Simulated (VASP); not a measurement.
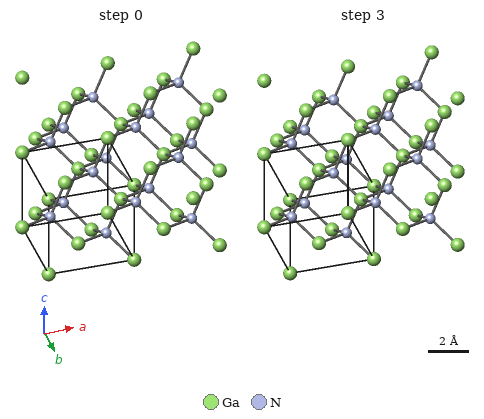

The structure of solid GaN (set up in F-43m) before (left) and after (right) a relaxation, at one scale.

Style: ball-and-stick. Shown: the conventional cell (4 times the calculation's cell), repeated 2 × 1 × 2 with one cell outlined, from a free direction. Lengths and directions refer to the drawn axes.

The run lets cell and atoms move.

Theory: Kohn-Sham DFT of a periodic cell, LDA, VASP PAW LDA potentials, recommended in VASP.

The input:
```
SYSTEM = GaN
ALGO     = Normal         ! electronic algorithm
EDIFF    = 1E-7           ! SCF threshold, eV
EDIFFG   = -0.002         ! ionic threshold
ENCUT    = 350            ! plane-wave cutoff, eV
IBRION   = 2              ! ionic algorithm
ISIF     = 3              ! what is computed and relaxed
ISMEAR   = 0              ! smearing method
LASPH    = .True.         ! aspherical terms in the spheres
LCHARG   = .False.        ! write CHGCAR
LREAL    = .False.        ! projectors in reciprocal space
LWAVE    = .False.        ! write WAVECAR
NELM     = 80             ! most SCF steps
NSW      = 80             ! ionic steps
PREC     = Accurate       ! precision mode
SIGMA    = 0.02           ! smearing width, eV
```

Run as
```bash
cat potpaw_LDA.64/Ga_d/POTCAR potpaw_LDA.64/N/POTCAR > POTCAR
mpirun -np 1 vasp_std > vasp.out
```

Question: Summarise the run.

Answer: After 3 geometry steps the energy has fallen by 65.9 meV per cell of the calculation. All forces vanish by symmetry, so only the cell relaxes. Pressure: −14.41 GPa at the start and −0.03 GPa at the end. The atoms keep their places relative to the cell (all moves are under 0.005 Å). The drawn cell changes as follows: a = b = c 4.507 → 4.414 Å (−2.1 %); the volume changes by −6.1 %. Among the contacts that change: Ga–N 1.952 → 1.911 Å. The space group stays F-43m (No. 216). At step 1 the optimiser overshot: the energy rose above the start, and later steps came back.

Run time: the LDA cell relaxation behind this (2 atoms in its input) needed 4.7 s (wall time) on one MPI rank of Intel Xeon 6975P-C (Granite Rapids). The host was shared, so the time is rough.

A closer look at the VASP input:

There is a fault in the input of the VASP run above. ENCUT = 350 eV lies below the default cutoff (ENMAX) of the N potential. An incomplete basis shows most in the stress, where it acts as a false pressure (Pulay stress), and so also in a relaxed cell. The usual choice for stresses is about 1.3 times the largest ENMAX.

So the calculation was run again with this line in the INCAR, and nothing else changed:

```
ENCUT = 520
```

|  | first run | second run |
| --- | --- | --- |
| relaxed volume per atom (Å³) | 10.75 | 11.11 |
| relaxed length of the first cell vector (Å) | 3.121 | 3.156 |
| gap on the k mesh (eV) | 2.13 | 1.94 |

With the change the relaxed volume per atom grows by 0.36 Å³ (3.3 %) and the gap falls by 0.19 eV. As far as this setting goes, the second run's values are the better ones. The other settings and the input cell are as before, and weren't tested. The table's cell vectors are those of the input file, which needn't be the axes named or drawn above.

Both runs used VASP 6.6.1, the later one in a build with local bug fixes that don't change this comparison. The second took 10 s on one core of an Intel Xeon 6975P-C, on a shared host.
